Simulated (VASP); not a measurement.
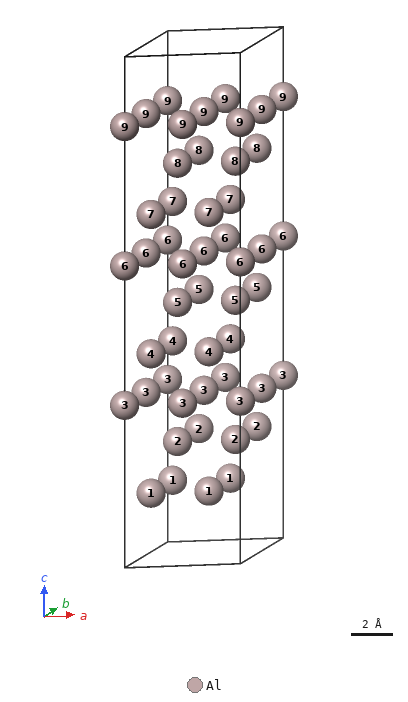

The structure as given in the input (spheres-only view of the 2 × 2 repeat of the cell, with the vacuum cut short, seen slightly off an axis; atoms are numbered from 1 in the order of the input).

**Al: workfunction calculation (part 1 of 2)**

Al (slab, 9 atoms in the cell), computed with Kohn-Sham DFT of a periodic cell, r2SCAN, VASP PAW PBE potentials, recommended, no spin polarisation (VASP 6.6.1).

### INCAR
```
ALGO = Normal
EDIFF = 1E-6
ENCUT = 520
ISIF = 2
ISMEAR = 1
KPAR = 2
LASPH = T
LCHARG = T
LMIXTAU = T
LREAL = F
LVACPOTAV = T
LVHAR = T
LWAVE = F
METAGGA = R2SCAN
NELM = 80
PREC = Accurate
SIGMA = 0.1
```

### KPOINTS
```
k-points
0
Gamma
  16 16 1
```

### POSCAR
```
Al                                      
1.0
    2.8567114000      0.0000000000      0.0000000000
    1.4283557000      2.4739846400      0.0000000000
    0.0000000000      0.0000000000     33.6599607000
  Al            
     9
Direct
     0.3333333300000021    0.3333333300000021    0.2226502454119155
     0.6666666699999979    0.6666666699999979    0.2923564073840269
     0.0000000000000000    0.0000000000000000    0.3612809356941982
     0.3333333300000021    0.3333333300000021    0.4307048301480360
     0.6666666699999979    0.6666666699999979    0.5000000000000000
     0.0000000000000000    0.0000000000000000    0.5692951698519640
     0.3333333300000021    0.3333333300000021    0.6387190643058019
     0.6666666699999979    0.6666666699999979    0.7076435926159732
     0.0000000000000000    0.0000000000000000    0.7773497545880845
```

Run on 2 threads of Intel Xeon (Granite Rapids), 144 GiB of memory available, shared host.

Launched with:
```bash
cat potpaw_PBE.64/Al/POTCAR > POTCAR
mpirun -np 2 vasp_std > vasp.out
```

### OSZICAR
```
N       E                     dE             d eps       ncg     rms          rms(c)
DAV:   1     0.441260473295E+02    0.44126E+02   -0.93991E+03  1080   0.114E+03
DAV:   2    -0.559973916192E+02   -0.10012E+03   -0.96351E+02  1392   0.161E+02
DAV:   3    -0.617771482445E+02   -0.57798E+01   -0.53546E+01  1546   0.357E+01
DAV:   4    -0.621191117913E+02   -0.34196E+00   -0.31952E+00  1772   0.792E+00
DAV:   5    -0.621474638720E+02   -0.28352E-01   -0.25710E-01  1624   0.137E+00    0.897E+00
DAV:   6    -0.640692710592E+02   -0.19218E+01   -0.27526E+01  1522   0.194E+01    0.600E+00
DAV:   7    -0.635757160045E+02    0.49356E+00   -0.63318E+01  1726   0.308E+01    0.540E+00
DAV:   8    -0.610776088654E+02    0.24981E+01   -0.16750E+01  1480   0.166E+01    0.148E+00
DAV:   9    -0.609735018590E+02    0.10411E+00   -0.13206E+00  1398   0.529E+00    0.702E-01
DAV:  10    -0.609082681185E+02    0.65234E-01   -0.10688E-01  1510   0.189E+00    0.539E-01
[... 55 further cycles ...]
DAV:  66    -0.597915535880E+02    0.79235E-04   -0.32641E-06   912   0.221E-02    0.104E-02
DAV:  67    -0.597916323434E+02   -0.78755E-04   -0.12571E-05  1080   0.403E-02    0.830E-03
DAV:  68    -0.597918049713E+02   -0.17263E-03   -0.18034E-05  1080   0.481E-02    0.613E-03
DAV:  69    -0.597920221994E+02   -0.21723E-03   -0.43847E-05  1080   0.703E-02    0.422E-03
DAV:  70    -0.597921379554E+02   -0.11576E-03   -0.68434E-05  1080   0.894E-02    0.294E-03
DAV:  71    -0.597921720445E+02   -0.34089E-04   -0.39702E-06  1038   0.211E-02    0.117E-03
DAV:  72    -0.597921289027E+02    0.43142E-04   -0.31639E-05  1080   0.606E-02    0.663E-04
DAV:  73    -0.597921585079E+02   -0.29605E-04   -0.15054E-06   810   0.125E-02    0.853E-04
DAV:  74    -0.597921963112E+02   -0.37803E-04   -0.13692E-05  1072   0.445E-02    0.882E-04
DAV:  75    -0.597921955484E+02    0.76278E-06   -0.89882E-08   682   0.240E-03
   1 F= -.59792196E+02 E0= -.59792830E+02  d E =0.190457E-02
```

### Parts of OUTCAR
```
EDIFF = 1E-6
   ENCUT = 520
   ISIF = 2
   ISMEAR = 1
   LASPH = T
   LREAL = F
   METAGGA = R2SCAN
   NELM = 80
   PREC = Accurate

 ion  position               nearest neighbor table
   1  0.333  0.333  0.223-   2 2.87   2 2.87   2 2.87
   2  0.667  0.667  0.292-   3 2.85   3 2.85   3 2.85   1 2.87   1 2.87   1 2.87
   3  0.000  0.000  0.361-   2 2.85   2 2.85   2 2.85   4 2.86   4 2.86   4 2.86
   4  0.333  0.333  0.431-   5 2.86   5 2.86   5 2.86   3 2.86   3 2.86   3 2.86
   5  0.667  0.667  0.500-   4 2.86   4 2.86   6 2.86   6 2.86   6 2.86   4 2.86
   6  0.000  0.000  0.569-   5 2.86   5 2.86   5 2.86   7 2.86   7 2.86   7 2.86
   7  0.333  0.333  0.639-   8 2.85   8 2.85   8 2.85   6 2.86   6 2.86   6 2.86
   8  0.667  0.667  0.708-   7 2.85   7 2.85   7 2.85   9 2.87   9 2.87   9 2.87
   9  0.000  0.000  0.777-   8 2.87   8 2.87   8 2.87

  LATTYP: Found a hexagonal cell.
 ALAT       =     2.8567113968
 C/A-ratio  =    11.7827655736

  Lattice vectors:

 A1 = (  -1.4283557000,  -2.4739846400,   0.0000000000)
 A2 = (   2.8567114000,   0.0000000000,   0.0000000000)
 A3 = (   0.0000000000,   0.0000000000,  33.6599607000)

Analysis of symmetry for initial positions (statically):
=====================================================================
 Subroutine PRICEL returns:
 Original cell was already a primitive cell.

 Routine SETGRP: Setting up the symmetry group for a
 hexagonal supercell.

 Subroutine GETGRP returns: Found 12 space group operations
 (whereof  6 operations were pure point group operations)
 out of a pool of 24 trial point group operations.

The static configuration has the point symmetry C_3v.
 The point group associated with its full space group is D_3d.

Analysis of symmetry for dynamics (positions and initial velocities):
=====================================================================
 Subroutine PRICEL returns:
 Original cell was already a primitive cell.

 Routine SETGRP: Setting up the symmetry group for a
 hexagonal supercell.

 Subroutine GETGRP returns: Found 12 space group operations
 (whereof  6 operations were pure point group operations)
 out of a pool of 24 trial point group operations.

The dynamic configuration has the point symmetry C_3v.
 The point group associated with its full space group is D_3d.

 Subroutine INISYM returns: Found 12 space group operations
 (whereof  6 operations are pure point group operations),
 and found     1 'primitive' translations

----------------------------------------------------------------------------------------

                                     Primitive cell

  volume of cell :     237.8904

  direct lattice vectors                    reciprocal lattice vectors
     2.856711400  0.000000000  0.000000000     0.350052861 -0.202103114  0.000000000
     1.428355700  2.473984640  0.000000000     0.000000000  0.404206228  0.000000000
     0.000000000  0.000000000 33.659960700     0.000000000  0.000000000  0.029708888

  length of vectors
     2.856711400  2.856711397 33.659960700     0.404206228  0.404206228  0.029708888

  position of ions in fractional coordinates (direct lattice)
     0.333333330  0.333333330  0.222650245
     0.666666670  0.666666670  0.292356407
     0.000000000  0.000000000  0.361280936
     0.333333330  0.333333330  0.430704830
     0.666666670  0.666666670  0.500000000
     0.000000000  0.000000000  0.569295170
     0.333333330  0.333333330  0.638719064
     0.666666670  0.666666670  0.707643593
     0.000000000  0.000000000  0.777349755

  ion indices of the primitive-cell ions
   primitive index   ion index
                 1           1
                 2           2
                 3           3
                 4           4
                 5           5
                 6           6
                 7           7
                 8           8
                 9           9

----------------------------------------------------------------------------------------

 KPOINTS: k-points

Automatic generation of k-mesh.
 Grid dimensions read from file:
 generate k-points for:   16   16    1

 Generating k-lattice:

  Cartesian coordinates                     Fractional coordinates (reciprocal lattice)
     0.021878304 -0.012631445  0.000000000     0.062500000  0.000000000  0.000000000
     0.000000000  0.025262889  0.000000000     0.000000000  0.062500000  0.000000000
     0.000000000  0.000000000  0.029708888     0.000000000  0.000000000  1.000000000

  Length of vectors
     0.025262889  0.025262889  0.029708888

  Shift w.r.t. Gamma in fractional coordinates (k-lattice)
     0.000000000  0.000000000  0.000000000

 Subroutine IBZKPT returns following result:
 ===========================================

 Found     30 irreducible k-points:

 Following reciprocal coordinates:
            Coordinates               Weight
  0.000000  0.000000  0.000000      1.000000
  0.062500 -0.000000  0.000000      6.000000
  0.125000 -0.000000  0.000000      6.000000
  0.187500 -0.000000  0.000000      6.000000
  0.250000 -0.000000  0.000000      6.000000
  0.312500 -0.000000  0.000000      6.000000
  0.375000 -0.000000  0.000000      6.000000
  0.437500 -0.000000  0.000000      6.000000
  0.500000 -0.000000  0.000000      3.000000
  0.125000  0.062500  0.000000      6.000000
  0.187500  0.062500  0.000000     12.000000
  0.250000  0.062500  0.000000     12.000000
  0.312500  0.062500  0.000000     12.000000
  0.375000  0.062500  0.000000     12.000000
  0.437500  0.062500  0.000000     12.000000
  0.500000  0.062500  0.000000     12.000000
  0.250000  0.125000  0.000000      6.000000
  0.312500  0.125000  0.000000     12.000000
  0.375000  0.125000  0.000000     12.000000
  0.437500  0.125000  0.000000     12.000000
  0.500000  0.125000  0.000000     12.000000
 -0.437500  0.125000  0.000000      6.000000
  0.375000  0.187500  0.000000      6.000000
  0.437500  0.187500  0.000000     12.000000
 [... further k-points ...]
   k-points           NKPTS =     30   k-points in BZ     NKDIM =     30   number of bands    NBANDS=     18
   number of dos      NEDOS =    301   number of ions     NIONS =      9
   total plane-waves  NPLWV = 144000
   dimension x,y,z NGX =    24 NGY =   24 NGZ =  250
   dimension x,y,z NGXF=    48 NGYF=   48 NGZF=  500
   ions per type =               9
   NGX,Y,Z   is equivalent  to a cutoff of  13.97, 13.97, 12.35 a.u.
   NGXF,Y,Z  is equivalent  to a cutoff of  27.93, 27.93, 24.69 a.u.
 SYSTEM =  unknown system
   PREC   = accura    normal or accurate (medium, high low for compatibility)
   ISTART =      0    job   : 0-new  1-cont  2-samecut
   ICHARG =      2    charge: 1-file 2-atom 10-const
   ISPIN  =      1    spin polarized calculation?
   LNONCOLLINEAR =      F non collinear calculations
   LSORBIT =      F    spin-orbit coupling
   LASPH  =      T    aspherical Exc in radial PAW
   ENCUT  =  520.0 eV  38.22 Ry    6.18 a.u.   5.31  5.31 62.59*2*pi/ulx,y,z
   NELM   =     80;   NELMIN=  2; NELMDL= -5     # of ELM steps
   EDIFF  = 0.1E-05   stopping-criterion for ELM
   LREAL  =      F    real-space projection
   EDIFFG = 0.1E-04   stopping-criterion for IOM
   NSW    =      0    number of steps for IOM
   IBRION =     -1    ionic relax: 0-MD 1-quasi-New 2-CG
   NFREE  =      0    steps in history (QN), initial steepest desc. (CG)
   ISIF   =      2    stress and relaxation
   ISYM   =      2    0-nonsym 1-usesym 2-fastsym
   POTIM  = 0.5000    time-step for ionic-motion
   TEBEG  =    0.0;   TEEND  =   0.0 temperature during run
   PSTRESS=    0.0 pullay stress
   NELECT =      27.0000    total number of electrons
   NUPDOWN=      -1.0000    fix difference up-down
   EMIN   =  10.00;   EMAX   =-10.00  energy-range for DOS
   EFERMI =   0.00;   METHOD = LEGACY
   ISMEAR =     1;   SIGMA  =   0.10  broadening in eV -4-tet -1-fermi 0-gaus
   EFERMI_NEDOS =   21; number of points for ismear=-14 and -15
   IALGO  =     38    algorithm
   IMIX   =      4    mixing-type and parameters
     AMIX     =   0.40;   BMIX     =  1.00
     AMIX_MAG =   1.60;   BMIX_MAG =  1.00
  volume/ion in A,a.u.               =      26.43       178.37
  Fermi-wavevector in a.u.,A,eV,Ry     =   0.792630  1.497853  8.548025  0.628262
  Thomas-Fermi vector in A             =   1.898406
   LORBIT       =      0    0 simple, 1 ext, 2 COOP (PROOUT), +10 PAW based schemes
   METAGGA = R2SCAN    functional components
   LHFCALC =     F    Hartree Fock is set to
   AEXX    =    0.0000 exact exchange contribution
   IVDW    =     0    specifies the selected vdW correction
```

Timing: the VASP run behind this took 12 min (wall time) on 2 MPI ranks of Intel Xeon 6975P-C (Granite Rapids). The machine was shared with other jobs, which can slow a run.

Checking the settings:

The output of the VASP run above holds a warning:

```
Your highest band is occupied at some k-points! Unless you are
performing a calculation for an insulator or semiconductor, without
unoccupied bands, you have included TOO FEW BANDS!! Please increase
the parameter NBANDS in file INCAR to ensure that the highest band
is unoccupied at all k-points. It is always recommended to include
a few unoccupied bands to accelerate the convergence of
molecular-dynamics runs (even for insulators or semiconductors),
since the presence of unoccupied bands improves wavefunction
prediction and helps to suppress 'band-crossings'.
```

With 18 bands the highest one wasn't always empty. A run without an empty band can't tell whether further states should be occupied, and if they should, its results are off.

So the calculation was run again with this line in the INCAR, and nothing else changed:

```
NBANDS = 26
```

The warning no longer appears.

|  | first run | second run |
| --- | --- | --- |
| energy per atom, σ → 0 (eV) | -6.6436 | -6.6437 |

Here the values hardly move, which could only be known by checking.

Both runs used VASP 6.6.1, the later one in a build with local bug fixes. The second took 38 min on one core of an Intel Xeon Platinum 8375C, on a shared host.
